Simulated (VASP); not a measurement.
# Workfunction calculation of Al (part 2 of 2)

Al (slab, 9 atoms in the cell); Kohn-Sham DFT of a periodic cell, PBEsol, VASP PAW PBE potentials, recommended, no spin polarisation (VASP 6.6.1); cutoff 520 eV, 16×16×1 k-mesh, Gaussian smearing of 0.1 eV. 

Geometry of the input (Å; fractional positions):
```
2.8610  0.0000  0.0000
1.4305  2.4777  0.0000
0.0000  0.0000  32.6877
Al 0.3333  0.3333  0.2141
Al 0.6667  0.6667  0.2856
Al 0.0000  0.0000  0.3571
Al 0.3333  0.3333  0.4285
Al 0.6667  0.6667  0.5000
Al 0.0000  0.0000  0.5715
Al 0.3333  0.3333  0.6429
Al 0.6667  0.6667  0.7144
Al 0.0000  0.0000  0.7859
```

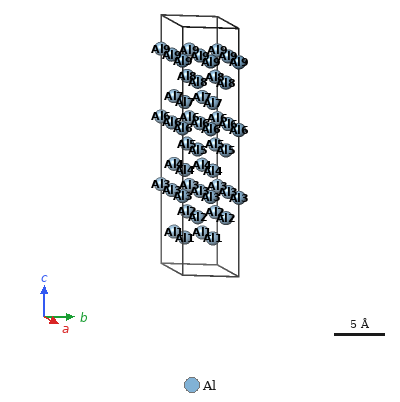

**Figure 1.** The input geometry (spheres-only view of the 2 × 2 repeat of the cell, with the vacuum cut short, seen slightly off an axis; atoms are numbered from 1 in the order of the input).

## Parts of OUTCAR, continued
```
   k-points           NKPTS =     30   k-points in BZ     NKDIM =     30   number of bands    NBANDS=     18
   number of dos      NEDOS =    301   number of ions     NIONS =      9
   total plane-waves  NPLWV = 144000
   dimension x,y,z NGX =    24 NGY =   24 NGZ =  250
   dimension x,y,z NGXF=    48 NGYF=   48 NGZF=  500
   ions per type =               9
   NGX,Y,Z   is equivalent  to a cutoff of  13.95, 13.95, 12.71 a.u.
   NGXF,Y,Z  is equivalent  to a cutoff of  27.89, 27.89, 25.43 a.u.
 SYSTEM =  Al
   PREC   = accura    normal or accurate (medium, high low for compatibility)
   ISTART =      0    job   : 0-new  1-cont  2-samecut
   ICHARG =      2    charge: 1-file 2-atom 10-const
   ISPIN  =      1    spin polarized calculation?
   LNONCOLLINEAR =      F non collinear calculations
   LSORBIT =      F    spin-orbit coupling
   LASPH  =      T    aspherical Exc in radial PAW
   ENCUT  =  520.0 eV  38.22 Ry    6.18 a.u.   5.32  5.32 60.78*2*pi/ulx,y,z
   NELM   =     80;   NELMIN=  2; NELMDL= -5     # of ELM steps
   EDIFF  = 0.1E-05   stopping-criterion for ELM
   LREAL  =      F    real-space projection
   EDIFFG = 0.1E-04   stopping-criterion for IOM
   NSW    =      0    number of steps for IOM
   IBRION =     -1    ionic relax: 0-MD 1-quasi-New 2-CG
   NFREE  =      0    steps in history (QN), initial steepest desc. (CG)
   ISIF   =      2    stress and relaxation
   ISYM   =      2    0-nonsym 1-usesym 2-fastsym
   POTIM  = 0.5000    time-step for ionic-motion
   TEBEG  =    0.0;   TEEND  =   0.0 temperature during run
   PSTRESS=    0.0 pullay stress
   NELECT =      27.0000    total number of electrons
   NUPDOWN=      -1.0000    fix difference up-down
   EMIN   =  10.00;   EMAX   =-10.00  energy-range for DOS
   EFERMI =   0.00;   METHOD = LEGACY
   ISMEAR =     0;   SIGMA  =   0.10  broadening in eV -4-tet -1-fermi 0-gaus
   EFERMI_NEDOS =   21; number of points for ismear=-14 and -15
   IALGO  =     38    algorithm
   IMIX   =      4    mixing-type and parameters
     AMIX     =   0.40;   BMIX     =  1.00
     AMIX_MAG =   1.60;   BMIX_MAG =  1.00
  volume/ion in A,a.u.               =      25.75       173.74
  Fermi-wavevector in a.u.,A,eV,Ry     =   0.799621  1.511064  8.699470  0.639393
  Thomas-Fermi vector in A             =   1.906759
   LORBIT       =      0    0 simple, 1 ext, 2 COOP (PROOUT), +10 PAW based schemes
   GGA     = PS    functional components
   LHFCALC =     F    Hartree Fock is set to
   AEXX    =    0.0000 exact exchange contribution
   IVDW    =     0    specifies the selected vdW correction
   LEPSILON=     F    determine dielectric tensor
   LRPA    =     F    only Hartree local field effects (RPA)
 non-spin polarized calculation
 Gauss-broadening in eV      SIGMA  =   0.10
  energy-cutoff  :      520.00
  volume of cell :      231.71
 maximum number of plane-waves:      6289
 NGX is ok and might be reduce to    24
   NGX = 11   NGY = 11   NGZ =121

 number of electron      27.0000000 magnetization

 Free energy of the ion-electron system (eV)
  ---------------------------------------------------
  ext. energy  EPLUGINS =         0.00000000
  ---------------------------------------------------
  free energy    TOTEN  =       -35.99672520 eV

  energy without entropy =      -35.98441035  energy(sigma->0) =      -35.99056777

 E-fermi :   3.6624     XC(G=0):  -7.1435

 val. band max:        3.6329960713   @ k =   0.2500   0.1250   0.0000
 cond. band min:       3.7109205063   @ k =   0.2500   0.0625   0.0000
 fundamental gap:      0.0779244350
 Fermi energy:         3.6624290867

 k-point     1 :       0.0000    0.0000    0.0000
  band No.  band energies     occupation
      1      -7.3713      2.00000
      2      -7.1333      2.00000
      3      -6.7513      2.00000
      4      -6.2240      2.00000
      5      -5.5500      2.00000
      6      -4.7372      2.00000
      7      -3.7889      2.00000
      8      -2.7117      2.00000
      9      -1.4833      2.00000
     10      -0.3132      2.00000
     11       1.1344      2.00000
     12       2.6088      2.00000
     13       4.1167      0.00000
     14       5.5847      0.00000
     15       6.7945      0.00000
     16       7.7322      0.00000
     17       7.8950      0.00000
     18       9.4592      0.00000

 k-point     2 :       0.0625    0.0000    0.0000
  band No.  band energies     occupation
      1      -7.2772      2.00000
      2      -7.0394      2.00000
      3      -6.6575      2.00000
      4      -6.1306      2.00000
      5      -5.4569      2.00000
      6      -4.6446      2.00000
      7      -3.6967      2.00000
      8      -2.6201      2.00000
      9      -1.3915      2.00000
     10      -0.2252      2.00000
     11       1.2227      2.00000
     12       2.6960      2.00000
     13       4.2026      0.00000
     14       5.6693      0.00000
     15       6.8814      0.00000
     16       7.8202      0.00000
     17       7.9842      0.00000
     18       9.5363      0.00000

 k-point     3 :       0.1250    0.0000    0.0000
  band No.  band energies     occupation
      1      -6.9953      2.00000
      2      -6.7579      2.00000
      3      -6.3767      2.00000
      4      -5.8507      2.00000
      5      -5.1781      2.00000
      6      -4.3672      2.00000
      7      -3.4208      2.00000
      8      -2.3457      2.00000
      9      -1.1167      2.00000
     10       0.0386      2.00000
     11       1.4867      2.00000
     12       2.9561      2.00000
     13       4.4571      0.00000
     14       5.9177      0.00000
     15       7.1343      0.00000
     16       8.0746      0.00000
     17       8.2448      0.00000
     18       9.6714      0.00000

 k-point     4 :       0.1875    0.0000    0.0000
  band No.  band energies     occupation
      1      -6.5267      2.00000
      2      -6.2899      2.00000
      3      -5.9099      2.00000
      4      -5.3854      2.00000
      5      -4.7148      2.00000
      6      -3.9062      2.00000
      7      -2.9625      2.00000
      8      -1.8902      2.00000
      9      -0.6614      2.00000
     10       0.4772      2.00000
     11       1.9229      2.00000
     12       3.3818      1.99993
     13       4.8631      0.00000
     14       6.2812      0.00000
     15       7.4154      0.00000
     16       8.0596      0.00000
     17       8.0861      0.00000
     18       8.4187      0.00000

 k-point     5 :       0.2500    0.0000    0.0000
  band No.  band energies     occupation
      1      -5.8732      2.00000
      2      -5.6374      2.00000
      3      -5.2590      2.00000
      4      -4.7367      2.00000
      5      -4.0690      2.00000
      6      -3.2637      2.00000
      7      -2.3241      2.00000
      8      -1.2566      2.00000
      9      -0.0312      2.00000
     10       1.0877      2.00000
     11       2.5181      2.00000
     12       3.9292      0.00016
     13       5.1701      0.00000
     14       5.7704      0.00000
     15       6.1338      0.00000
     16       6.2856      0.00000
     17       6.7746      0.00000
     18       7.1117      0.00000

 [... the levels of 18 k-points are left out ...]

 k-point    24 :       0.4375    0.1875    0.0000
  band No.  band energies     occupation
      1      -3.9308      2.00000
      2      -3.6981      2.00000
      3      -3.3247      2.00000
      4      -2.8096      2.00000
      5      -2.1515      2.00000
      6      -1.3589      2.00000
      7      -0.4368      2.00000
      8       0.6031      2.00000
      9       1.7658      2.00000
     10       2.7883      2.00000
     11       3.1836      2.00000
     12       3.4509      1.99723
     13       3.8598      0.00525
     14       4.3013      0.00000
     15       4.4214      0.00000
     16       4.6282      0.00000
     17       4.9535      0.00000
     18       5.0180      0.00000

 [... further k-points ...]

------------------------ aborting loop because EDIFF is reached ----------------------------------------

  FORCE on cell =-STRESS in cart. coord.  units (eV):
  Direction    XX          YY          ZZ          XY          YZ          ZX
  --------------------------------------------------------------------------------------
  -------------------------------------------------------------------------------------
  Total       -2.9307603     -2.9307603     -1.0694310      0.0000000      0.0000000      0.0000000
  in kB      -20.2653671    -20.2653671     -7.3948087      0.0000000      0.0000000      0.0000000
  external PRESSURE =     -15.9751810 kB  Pullay stress =       0.0000000 kB

 VOLUME and BASIS-vectors are now :
 -----------------------------------------------------------------------------
  energy-cutoff  :      520.00
  volume of cell :      231.71
      direct lattice vectors                 reciprocal lattice vectors
     2.860954037  0.000000000  0.000000000     0.349533752 -0.201803406  0.000000000
     1.430477018  2.477658875  0.000000000     0.000000000  0.403606812  0.000000000
     0.000000000  0.000000000 32.687673513     0.000000000  0.000000000  0.030592572

 POSITION                                       TOTAL-FORCE (eV/Angst)
 -----------------------------------------------------------------------------------
      1.43048      0.82589      7.00000         0.000000      0.000000      0.022542
      2.86095      1.65177      9.33596         0.000000     -0.000000      0.069761
      0.00000      0.00000     11.67192        -0.000000     -0.000000     -0.038659
      1.43048      0.82589     14.00788        -0.000000      0.000000      0.004671
      2.86095      1.65177     16.34384         0.000000     -0.000000      0.000000
      0.00000      0.00000     18.67980         0.000000     -0.000000     -0.004671
      1.43048      0.82589     21.01576        -0.000000      0.000000      0.038659
      2.86095      1.65177     23.35171        -0.000000     -0.000000     -0.069761
      0.00000      0.00000     25.68767        -0.000000     -0.000000     -0.022542
 -----------------------------------------------------------------------------------
    total drift:                               -0.000000     -0.000000      0.000000

  FREE ENERGIE OF THE ION-ELECTRON SYSTEM (eV)
  ---------------------------------------------------
  free  energy   TOTEN  =       -35.9967252024 eV

  energy  without entropy=      -35.9844103451  energy(sigma->0) =      -35.99056777
```

## CONTCAR
```
Al
   1.00000000000000
     2.8609540366999999    0.0000000000000000    0.0000000000000000
     1.4304770183000000    2.4776588747999999    0.0000000000000000
     0.0000000000000000    0.0000000000000000   32.6876735131000018
  Al
     9
Direct
     0.3333333332999970    0.3333333332999970    0.2141480028000018
     0.6666666667000030    0.6666666667000030    0.2856110020999978
     0.0000000000000000    0.0000000000000000    0.3570740014000009
     0.3333333332999970    0.3333333332999970    0.4285370006999969
     0.6666666667000030    0.6666666667000030    0.5000000000000000
     0.0000000000000000    0.0000000000000000    0.5714629993000031
     0.3333333332999970    0.3333333332999970    0.6429259985999991
     0.6666666667000030    0.6666666667000030    0.7143889979000022
     0.0000000000000000    0.0000000000000000    0.7858519971999982

  0.00000000E+00  0.00000000E+00  0.00000000E+00
  0.00000000E+00  0.00000000E+00  0.00000000E+00
  0.00000000E+00  0.00000000E+00  0.00000000E+00
  0.00000000E+00  0.00000000E+00  0.00000000E+00
  0.00000000E+00  0.00000000E+00  0.00000000E+00
  0.00000000E+00  0.00000000E+00  0.00000000E+00
  0.00000000E+00  0.00000000E+00  0.00000000E+00
  0.00000000E+00  0.00000000E+00  0.00000000E+00
  0.00000000E+00  0.00000000E+00  0.00000000E+00
```

## Key numbers

| quantity | value |
| --- | --- |
| outcome | converged |
| electrons treated | 27 |
| free energy | −35.9967 eV |
| Fermi energy of the self-consistent step | 3.662 eV |
| gap on the k-point mesh | none (metallic) |
| largest force (length of the vector) | 0.070 eV/Å |
| wall time | 2.3 min |
| peak memory | 0.4 GiB |

Hardware: one MPI rank of Intel Xeon 6975P-C (Granite Rapids). The host was shared with other jobs.

A second look at the settings:

There is a warning in the output of the VASP run above:

```
Your highest band is occupied at some k-points! Unless you are
performing a calculation for an insulator or semiconductor, without
unoccupied bands, you have included TOO FEW BANDS!! Please increase
the parameter NBANDS in file INCAR to ensure that the highest band
is unoccupied at all k-points. It is always recommended to include
a few unoccupied bands to accelerate the convergence of
molecular-dynamics runs (even for insulators or semiconductors),
since the presence of unoccupied bands improves wavefunction
prediction and helps to suppress 'band-crossings'.
```

With 18 bands the highest one wasn't always empty. A run without an empty band can't tell whether further states should be occupied, and if they should, its results are off.

So the calculation was run again with this line in the INCAR, and nothing else changed:

```
NBANDS = 26
```

The warning no longer appears.

|  | first run | second run |
| --- | --- | --- |
| energy per atom, σ → 0 (eV) | -3.9990 | -3.9990 |
| pressure (GPa) | -1.60 | -1.60 |
| largest force on an atom (eV/Å) | 0.070 | 0.070 |

Here the values hardly move, which could only be known by checking.

Both runs used VASP 6.6.1, the later one in a build with local bug fixes. The second took 254 s on one core of an Intel Xeon 6975P-C, on a shared host.

Launch command:

```sh
cat potpaw_PBE.64/Al/POTCAR > POTCAR
mpirun -np 1 vasp_std > vasp.out
```
